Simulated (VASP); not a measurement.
Run report: GaBPN, geometry relaxation (part 4 of 6)

The same run, continued: GaBPN (interface cell, 16 atoms in the cell); Kohn-Sham DFT of a periodic cell, LDA, VASP PAW LDA potentials, recommended, no spin polarisation (VASP 6.6.1); cutoff 220 eV, 3×2×1 k-mesh, Gaussian smearing of 0.05 eV. 

Geometry of the input (Å; fractional positions):
```
3.1958  0.0000  -0.0000
0.0000  4.5196  0.0000
-0.0000  0.0000  12.7834
B  0.0000  0.0000  0.0000
B  0.5000  0.5000  0.1258
B  -0.0000  0.0000  0.2515
B  0.5000  0.5000  0.3773
P  -0.0000  0.2500  0.1258
P  0.5000  0.7500  -0.0000
P  -0.0000  0.2500  0.3773
P  0.5000  0.7500  0.2515
Ga -0.0000  0.0000  0.5031
Ga 0.5000  0.5000  0.6273
Ga -0.0000  0.0000  0.7515
Ga 0.5000  0.5000  0.8758
N  -0.0000  0.2500  0.6273
N  0.5000  0.7500  0.5031
N  -0.0000  0.2500  0.8758
N  0.5000  0.7500  0.7515
```

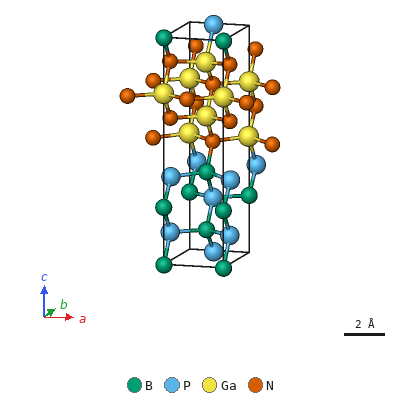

Fig. 1: The geometry at step 2, counting from 0 (ball-and-stick view of the cell of the calculation, seen slightly off an axis; bonded neighbours outside the cell are drawn too).

### Parts of OUTCAR, continued
```
  FREE ENERGIE OF THE ION-ELECTRON SYSTEM (eV)
  ---------------------------------------------------
  free  energy   TOTEN  =      -112.2640608951 eV

  energy  without entropy=     -112.2640608951  energy(sigma->0) =     -112.26406090

--------------------------------------- Ionic step       22  -------------------------------------------

 number of electron     104.0000155 magnetization

 Free energy of the ion-electron system (eV)
  ---------------------------------------------------
  ext. energy  EPLUGINS =         0.00000000
  ---------------------------------------------------
  free energy    TOTEN  =      -112.26428416 eV

  energy without entropy =     -112.26428416  energy(sigma->0) =     -112.26428416

 E-fermi :   8.1617     XC(G=0): -12.0202

 val. band max:        7.9089957810   @ k =   0.0000   0.0000   0.0000
 cond. band min:       9.0793241469   @ k =   0.0000   0.0000   0.0000
 fundamental gap:      1.1703283659
 Fermi energy:         8.1616998941

 k-point     1 :       0.0000    0.0000    0.0000
  band No.  band energies     occupation
      1     -10.2234      2.00000
      2      -9.7477      2.00000
      3      -9.2427      2.00000
      4      -9.0198      2.00000
      5      -7.5909      2.00000
      6      -7.3283      2.00000
      7      -7.3078      2.00000
      8      -7.2834      2.00000
      9      -7.2448      2.00000
     10      -7.2192      2.00000
     11      -7.2093      2.00000
     12      -7.1938      2.00000
     13      -7.1323      2.00000
     14      -7.0917      2.00000
     15      -7.0740      2.00000
     16      -7.0634      2.00000
     17      -7.0440      2.00000
     18      -7.0215      2.00000
     19      -6.9573      2.00000
     20      -6.9460      2.00000
     21      -6.8963      2.00000
     22      -6.8918      2.00000
     23      -6.8577      2.00000
     24      -5.9454      2.00000
     25      -5.3227      2.00000
     26      -5.1765      2.00000
     27      -3.1408      2.00000
     28      -2.7365      2.00000
     29      -0.9273      2.00000
     30      -0.1200      2.00000
     31      -0.1176      2.00000
     32       0.5310      2.00000
     33       0.7283      2.00000
     34       1.8169      2.00000
     35       2.0053      2.00000
     36       2.3828      2.00000
     37       2.7385      2.00000
     38       3.0161      2.00000
     39       3.5689      2.00000
     40       3.5839      2.00000
     41       3.9926      2.00000
     42       4.5507      2.00000
     43       5.1676      2.00000
     44       5.2345      2.00000
     45       5.4394      2.00000
     46       5.6586      2.00000
     47       5.7625      2.00000
     48       6.4400      2.00000
     49       7.4967      2.00000
     50       7.8065      2.00000
     51       7.8264      2.00000
     52       7.9090      2.00000
     53       9.0793      0.00000
     54       9.4914      0.00000
     55      10.1389      0.00000
     56      10.2884      0.00000
     57      11.5906      0.00000
     58      11.7826      0.00000
     59      11.9434      0.00000
     60      12.4789      0.00000
     61      12.5029      0.00000
     62      12.7731      0.00000
     63      12.9054      0.00000
     64      13.0896      0.00000

 k-point     2 :       0.3333    0.0000    0.0000
  band No.  band energies     occupation
      1      -9.5864      2.00000
      2      -9.3436      2.00000
      3      -9.0795      2.00000
      4      -9.0149      2.00000
      5      -7.2661      2.00000
      6      -7.2632      2.00000
      7      -7.2256      2.00000
      8      -7.2076      2.00000
      9      -7.1796      2.00000
     10      -7.1794      2.00000
     11      -7.1281      2.00000
     12      -7.1241      2.00000
     13      -7.0811      2.00000
     14      -7.0604      2.00000
     15      -7.0283      2.00000
     16      -6.9807      2.00000
     17      -6.9700      2.00000
     18      -6.9338      2.00000
     19      -6.8658      2.00000
     20      -6.8649      2.00000
     21      -6.8152      2.00000
     22      -6.5980      2.00000
     23      -6.2079      2.00000
     24      -5.5330      2.00000
     25      -5.2214      2.00000
     26      -4.2211      2.00000
     27      -3.1000      2.00000
     28      -2.7302      2.00000
     29      -0.1875      2.00000
     30      -0.1661      2.00000
     31       0.0399      2.00000
     32       0.1275      2.00000
     33       0.5946      2.00000
     34       1.2593      2.00000
     35       1.8533      2.00000
     36       1.8913      2.00000
     37       1.9868      2.00000
     38       2.5121      2.00000
     39       2.7070      2.00000
     40       2.9389      2.00000
     41       3.0417      2.00000
     42       3.2479      2.00000
     43       3.5483      2.00000
     44       3.6489      2.00000
     45       3.7414      2.00000
     46       4.0141      2.00000
     47       4.4296      2.00000
     48       4.4922      2.00000
     49       4.8707      2.00000
     50       4.9133      2.00000
     51       6.1445      2.00000
     52       7.4897      2.00000
     53       9.7476      0.00000
     54      10.0489      0.00000
     55      10.2968      0.00000
     56      10.5229      0.00000
     57      11.2544      0.00000
     58      11.8371      0.00000
     59      12.1691      0.00000
     60      12.2704      0.00000
     61      12.8189      0.00000
     62      13.1783      0.00000
     63      13.2349      0.00000
     64      14.1850      0.00000

 k-point     3 :       0.0000    0.5000    0.0000
  band No.  band energies     occupation
      1      -9.6215      2.00000
      2      -9.6205      2.00000
      3      -9.3032      2.00000
      4      -9.3031      2.00000
      5      -7.2811      2.00000
      6      -7.2810      2.00000
      7      -7.2150      2.00000
      8      -7.2148      2.00000
      9      -7.2080      2.00000
     10      -7.2079      2.00000
     11      -7.1594      2.00000
     12      -7.1594      2.00000
     13      -7.1301      2.00000
     14      -7.1301      2.00000
     15      -6.9839      2.00000
     16      -6.9838      2.00000
     17      -6.9680      2.00000
     18      -6.9680      2.00000
     19      -6.8568      2.00000
     20      -6.8568      2.00000
     21      -6.8510      2.00000
     22      -6.8509      2.00000
     23      -6.3061      2.00000
     24      -6.3058      2.00000
     25      -5.9220      2.00000
     26      -5.9218      2.00000
     27      -4.4330      2.00000
     28      -4.4327      2.00000
     29      -1.3299      2.00000
     30      -1.3297      2.00000
     31       1.0142      2.00000
     32       1.0146      2.00000
     33       1.4605      2.00000
     34       1.4607      2.00000
     35       3.6955      2.00000
     36       3.6957      2.00000
     37       4.0289      2.00000
     38       4.0300      2.00000
     39       4.4873      2.00000
     40       4.4879      2.00000
     41       5.0216      2.00000
     42       5.0218      2.00000
     43       5.0328      2.00000
     44       5.0333      2.00000
     45       5.3007      2.00000
     46       5.3010      2.00000
     47       5.8495      2.00000
     48       5.8497      2.00000
     49       6.5021      2.00000
     50       6.5033      2.00000
     51       6.5376      2.00000
     52       6.5383      2.00000
     53      10.0246      0.00000
     54      10.0251      0.00000
     55      10.9085      0.00000
     56      10.9090      0.00000
     57      11.3334      0.00000
     58      11.3337      0.00000
     59      12.0001      0.00000
     60      12.0002      0.00000
     61      13.3115      0.00000
     62      13.3118      0.00000
     63      13.3473      0.00000
     64      13.3479      0.00000

 k-point     4 :       0.3333    0.5000    0.0000
  band No.  band energies     occupation
      1      -9.3526      2.00000
      2      -9.3517      2.00000
      3      -9.1029      2.00000
      4      -9.1029      2.00000
      5      -7.2673      2.00000
      6      -7.2672      2.00000
      7      -7.2236      2.00000
      8      -7.2235      2.00000
      9      -7.1884      2.00000
     10      -7.1883      2.00000
     11      -7.1455      2.00000
     12      -7.1455      2.00000
     13      -7.0625      2.00000
     14      -7.0624      2.00000
     15      -6.9917      2.00000
     16      -6.9917      2.00000
     17      -6.9249      2.00000
     18      -6.9249      2.00000
     19      -6.8752      2.00000
     20      -6.8752      2.00000
     21      -6.3636      2.00000
     22      -6.3636      2.00000
     23      -5.6607      2.00000
     24      -5.6605      2.00000
     25      -4.8087      2.00000
     26      -4.8085      2.00000
     27      -3.3912      2.00000
     28      -3.3909      2.00000
     29      -0.5836      2.00000
     30      -0.5828      2.00000
     31      -0.3030      2.00000
     32      -0.3028      2.00000
     33       0.2852      2.00000
     34       0.2853      2.00000
     35       0.4475      2.00000
     36       0.4479      2.00000
     37       2.3042      2.00000
     38       2.3045      2.00000
     39       2.6099      2.00000
     40       2.6102      2.00000
     41       3.0681      2.00000
     42       3.0683      2.00000
     43       3.8899      2.00000
     44       3.8901      2.00000
     45       4.8660      2.00000
     46       4.8663      2.00000
     47       5.5504      2.00000
     48       5.5509      2.00000
     49       5.8899      2.00000
     50       5.8903      2.00000
     51       6.8668      2.00000
     52       6.8673      2.00000
     53      11.4423      0.00000
     54      11.4429      0.00000
     55      12.0373      0.00000
     56      12.0376      0.00000
     57      12.6785      0.00000
     58      12.6788      0.00000
     59      12.8610      0.00000
     60      12.8616      0.00000
     61      13.4410      0.00000
     62      13.4413      0.00000
     63      13.9716      0.00000
     64      13.9719      0.00000

------------------------ aborting loop because EDIFF is reached ----------------------------------------

  FORCE on cell =-STRESS in cart. coord.  units (eV):
  Direction    XX          YY          ZZ          XY          YZ          ZX
  --------------------------------------------------------------------------------------
  -------------------------------------------------------------------------------------
  Total      -42.6688685    -39.8962282     -0.0185080      0.0000000     -0.0021086      0.0000000
  in kB     -402.4320587   -376.2818618     -0.1745583      0.0000000     -0.0198876      0.0000000
  external PRESSURE =    -259.6294929 kB  Pullay stress =       0.0000000 kB

 VOLUME and BASIS-vectors are now :
 -----------------------------------------------------------------------------
  energy-cutoff  :      220.00
  volume of cell :      169.87
      direct lattice vectors                 reciprocal lattice vectors
     3.195820709  0.000000000  0.000000000     0.312908668  0.000000000  0.000000000
     0.000000000  4.519572990  0.000000000     0.000000000  0.221259841  0.000000000
     0.000000000  0.000000000 11.761137480     0.000000000  0.000000000  0.085025790

 POSITION                                       TOTAL-FORCE (eV/Angst)
 -----------------------------------------------------------------------------------
      0.00000      0.19984     11.66047         0.000000      0.001217      0.008345
      1.59791      2.41914      1.53657         0.000000      0.002858      0.005529
      0.00000      0.15942      2.91010         0.000000      0.001338     -0.006164
      1.59791      2.45970      4.54711         0.000000      0.001999     -0.005331
      0.00000      1.33994      1.43367         0.000000      0.010010     -0.004157
      1.59791      3.63062      0.07802         0.000000      0.012360      0.002740
      0.00000      1.37101      4.36853         0.000000      0.010941     -0.004301
      1.59791      3.59978      3.01305         0.000000      0.010779     -0.001808
      0.00000      4.30740      5.95303         0.000000     -0.005801     -0.001633
      1.59791      1.99963      7.33370         0.000000     -0.010755      0.001909
      0.00000      4.25945      8.87359         0.000000     -0.011779      0.001698
      1.59791      2.04774     10.25437         0.000000     -0.006924      0.005248
      0.00000      0.96402      7.44298         0.000000     -0.006673      0.017988
      1.59791      3.21757      5.88304         0.000000     -0.003245     -0.003685
      0.00000      0.95753     10.32460         0.000000      0.000407     -0.001661
      1.59791      3.22380      8.76417         0.000000     -0.006734     -0.014718
 -----------------------------------------------------------------------------------
    total drift:                                0.000000      0.004288      0.007269

  FREE ENERGIE OF THE ION-ELECTRON SYSTEM (eV)
  ---------------------------------------------------
  free  energy   TOTEN  =      -112.2642841564 eV

  energy  without entropy=     -112.2642841564  energy(sigma->0) =     -112.26428416

 reached required accuracy - stopping structural energy minimisation
```

### CONTCAR
```
GaBPN
   1.00000000000000
     3.1958207093000000    0.0000000000000000    0.0000000000000000
     0.0000000000000000    4.5195729900000003    0.0000000000000000
     0.0000000000000000    0.0000000000000000   11.7611374803810502
  B               P               Ga              N
     4     4     4     4
Direct
     0.0000000000000000    0.0442159232249217    0.9914409543560063
     0.5000000000000000    0.5352577404504308    0.1306481464397811
     0.0000000000000000    0.0352742761748598    0.2474332784770893
     0.5000000000000000    0.5442319427104384    0.3866215243749394
     0.0000000000000000    0.2964744627395416    0.1218986572705799
     0.5000000000000000    0.8033094503670629    0.0066337752776345
     0.0000000000000000    0.3033498771754861    0.3714380180357230
     0.5000000000000000    0.7964856910364044    0.2561866600934189
     0.0000000000000000    0.9530556934602658    0.5061610136346644
     0.5000000000000000    0.4424380362600976    0.6235534134392871
     0.0000000000000000    0.9424456829692117    0.7544839638799802
     0.5000000000000000    0.4530832277721613    0.8718858176349215
     0.0000000000000000    0.2132994128745513    0.6328453307707562
     0.5000000000000000    0.7119185504547713    0.5002097664695487
     0.0000000000000000    0.2118623457872231    0.8778571215414768
     0.5000000000000000    0.7132976865425730    0.7451806409041909

  0.00000000E+00  0.00000000E+00  0.00000000E+00
  0.00000000E+00  0.00000000E+00  0.00000000E+00
  0.00000000E+00  0.00000000E+00  0.00000000E+00
  0.00000000E+00  0.00000000E+00  0.00000000E+00
  0.00000000E+00  0.00000000E+00  0.00000000E+00
  0.00000000E+00  0.00000000E+00  0.00000000E+00
  0.00000000E+00  0.00000000E+00  0.00000000E+00
  0.00000000E+00  0.00000000E+00  0.00000000E+00
  0.00000000E+00  0.00000000E+00  0.00000000E+00
  0.00000000E+00  0.00000000E+00  0.00000000E+00
  0.00000000E+00  0.00000000E+00  0.00000000E+00
  0.00000000E+00  0.00000000E+00  0.00000000E+00
  0.00000000E+00  0.00000000E+00  0.00000000E+00
  0.00000000E+00  0.00000000E+00  0.00000000E+00
  0.00000000E+00  0.00000000E+00  0.00000000E+00
  0.00000000E+00  0.00000000E+00  0.00000000E+00
```

### Trajectory as extended XYZ (Å, eV, eV/Å), 22 frames, from step=0 to step=21
```
16
Lattice="3.1958 0.0000 0.0000 0.0000 4.5196 0.0000 0.0000 0.0000 12.7834" Properties=species:S:1:pos:R:3:forces:R:3 step=0 energy=-106.45619
B     0.0000    0.0000    0.0000    0.0000   1.5378  -1.7310
B     1.5979    2.2598    1.6077    0.0000  -0.0980   0.2676
B     0.0000    0.0000    3.2154    0.0000  -0.0968  -0.2571
B     1.5979    2.2598    4.8231    0.0000   1.4633   1.7057
P     0.0000    1.1299    1.6077    0.0000   0.1422  -0.2531
P     1.5979    3.3897    0.0000    0.0000   4.6278   5.8104
P     0.0000    1.1299    4.8231    0.0000   4.3180  -5.3587
P     1.5979    3.3897    3.2154    0.0000   0.1575   0.2805
Ga    0.0000    0.0000    6.4308    0.0000  -4.0181   5.0711
Ga    1.5979    2.2598    8.0190    0.0000  -0.0960  -0.1569
Ga    0.0000    0.0000    9.6071    0.0000  -0.0957   0.1207
Ga    1.5979    2.2598   11.1953    0.0000  -4.3236  -5.4960
N     0.0000    1.1299    8.0190    0.0000  -0.0588   0.3203
N     1.5979    3.3897    6.4308    0.0000  -1.6653  -1.5927
N     0.0000    1.1299   11.1953    0.0000  -1.7321   1.5982
N     1.5979    3.3897    9.6071    0.0000  -0.0623  -0.3291
16
Lattice="3.1958 0.0000 0.0000 0.0000 4.5196 0.0000 0.0000 0.0000 11.0911" Properties=species:S:1:pos:R:3:forces:R:3 step=1 energy=-108.56519
B     0.0000    0.0742   11.0187    0.0000   0.2301  -1.2837
B     1.5979    2.2551    1.4061    0.0000  -2.5356   0.3977
B     0.0000    4.5149    2.7790    0.0000  -2.5024  -0.3674
B     1.5979    2.3304    4.2560    0.0000   0.3680   1.5452
P     0.0000    1.1368    1.3843    0.0000   2.4621  -0.4156
P     1.5979    3.6129    0.2432    0.0000   0.3023  -3.9312
P     0.0000    1.3382    3.9603    0.0000   0.3366   3.7657
P     1.5979    3.3973    2.8015    0.0000   2.4426   0.4316
Ga    0.0000    4.3257    5.7918    0.0000  -0.3460  -4.6803
Ga    1.5979    2.2552    6.9508    0.0000  -3.4157  -1.3633
Ga    0.0000    4.5150    8.3404    0.0000  -3.4721   1.2777
Ga    1.5979    2.0512    9.4832    0.0000  -0.2262   4.8327
N     0.0000    1.1271    6.9708    0.0000   3.2062   0.6261
N     1.5979    3.3093    5.5128    0.0000  -0.1025  -1.5274
N     0.0000    1.0463    9.7801    0.0000   0.0209   1.2965
N     1.5979    3.3867    8.3215    0.0000   3.2317  -0.6045
16
Lattice="3.1958 0.0000 0.0000 0.0000 4.5196 0.0000 0.0000 0.0000 11.8430" Properties=species:S:1:pos:R:3:forces:R:3 step=2 energy=-110.78910
B     0.0000    0.0412   11.8052    0.0000   1.7734  -1.7281
B     1.5979    2.2572    1.4953    0.0000  -0.8275   0.7352
B     0.0000    4.5170    2.9733    0.0000  -0.8294  -0.6780
B     1.5979    2.2990    4.5055    0.0000   1.7508   1.8396
P     0.0000    1.1337    1.4839    0.0000   1.1984  -0.6514
P     1.5979    3.5138    0.1267    0.0000   0.5752  -0.9575
P     0.0000    1.2457    4.3514    0.0000   0.7499   0.7877
P     1.5979    3.3939    2.9850    0.0000   1.1434   0.6969
Ga    0.0000    4.4118    6.0683    0.0000  -0.8724  -1.1498
Ga    1.5979    2.2572    7.4256    0.0000  -1.4508  -0.6289
Ga    0.0000    4.5170    8.9030    0.0000  -1.5062   0.5536
Ga    1.5979    2.1439   10.2518    0.0000  -0.7015   1.3076
N     0.0000    1.1283    7.4360    0.0000   1.0932   0.7917
N     1.5979    3.3450    5.9230    0.0000  -1.5912  -1.8036
N     0.0000    1.0835   10.4065    0.0000  -1.6020   1.7044
N     1.5979    3.3880    8.8932    0.0000   1.0967  -0.8194
16
Lattice="3.1958 0.0000 0.0000 0.0000 4.5196 0.0000 0.0000 0.0000 11.7887" Properties=species:S:1:pos:R:3:forces:R:3 step=3 energy=-110.79775
B     0.0000    0.0436   11.7485    0.0000   1.7460  -1.6998
B     1.5979    2.2570    1.4888    0.0000  -0.9057   0.7544
B     0.0000    4.5168    2.9592    0.0000  -0.9058  -0.6954
B     1.5979    2.3013    4.4875    0.0000   1.7305   1.8209
P     0.0000    1.1339    1.4767    0.0000   1.2692  -0.6754
P     1.5979    3.5209    0.1351    0.0000   0.4412  -1.2659
P     0.0000    1.2523    4.3232    0.0000   0.6226   1.0830
P     1.5979    3.3941    2.9717    0.0000   1.2093   0.7220
Ga    0.0000    4.4056    6.0483    0.0000  -0.7631  -1.4586
Ga    1.5979    2.2571    7.3914    0.0000  -1.5604  -0.6750
Ga    0.0000    4.5169    8.8624    0.0000  -1.6193   0.5947
Ga    1.5979    2.1372   10.1964    0.0000  -0.5823   1.6286
N     0.0000    1.1282    7.4025    0.0000   1.2030   0.8117
N     1.5979    3.3425    5.8934    0.0000  -1.5449  -1.7864
N     0.0000    1.0808   10.3613    0.0000  -1.5476   1.6799
N     1.5979    3.3879    8.8519    0.0000   1.2073  -0.8386
```

(Continued in part 5 of 6.)

Time and hardware: the LDA cell relaxation behind this (16 atoms in its input) took 55 s of wall time on 8 MPI ranks of AMD EPYC 7R13 (Zen 3). The command was `mpirun -np 8 vasp_std > vasp.out`. The host was shared with other jobs.

A second look at the settings:

A setting needs another look in the VASP run above. ENCUT = 220 eV lies below the default cutoff (ENMAX) of the N potential. An incomplete basis shows most in the stress, where it acts as a false pressure (Pulay stress), and so also in a relaxed cell. The usual choice for stresses is about 1.3 times the largest ENMAX.

So the calculation was run again with this line in the INCAR, and nothing else changed:

```
ENCUT = 520
```

|  | first run | second run |
| --- | --- | --- |
| relaxed volume per atom (Å³) | 10.62 | 11.40 |
| relaxed length of the third cell vector (Å) | 11.761 | 12.626 |
| gap on the k mesh (eV) | 1.17 | 1.39 |

With the change the relaxed volume per atom grows by 0.78 Å³ (7.3 %) and the gap rises by 0.22 eV. As far as this setting goes, the second run's values are the better ones. The other settings and the input cell are as before, and weren't tested. The table's cell vectors are those of the input file, which needn't be the axes named or drawn above. Both runs hold part of the cell fixed (LATTICE_CONSTRAINTS).

Both runs used VASP 6.6.1, the later one in a build with local bug fixes that don't change this comparison. The second took 14 min on one core of an Intel Xeon Platinum 8259CL, on a shared host.
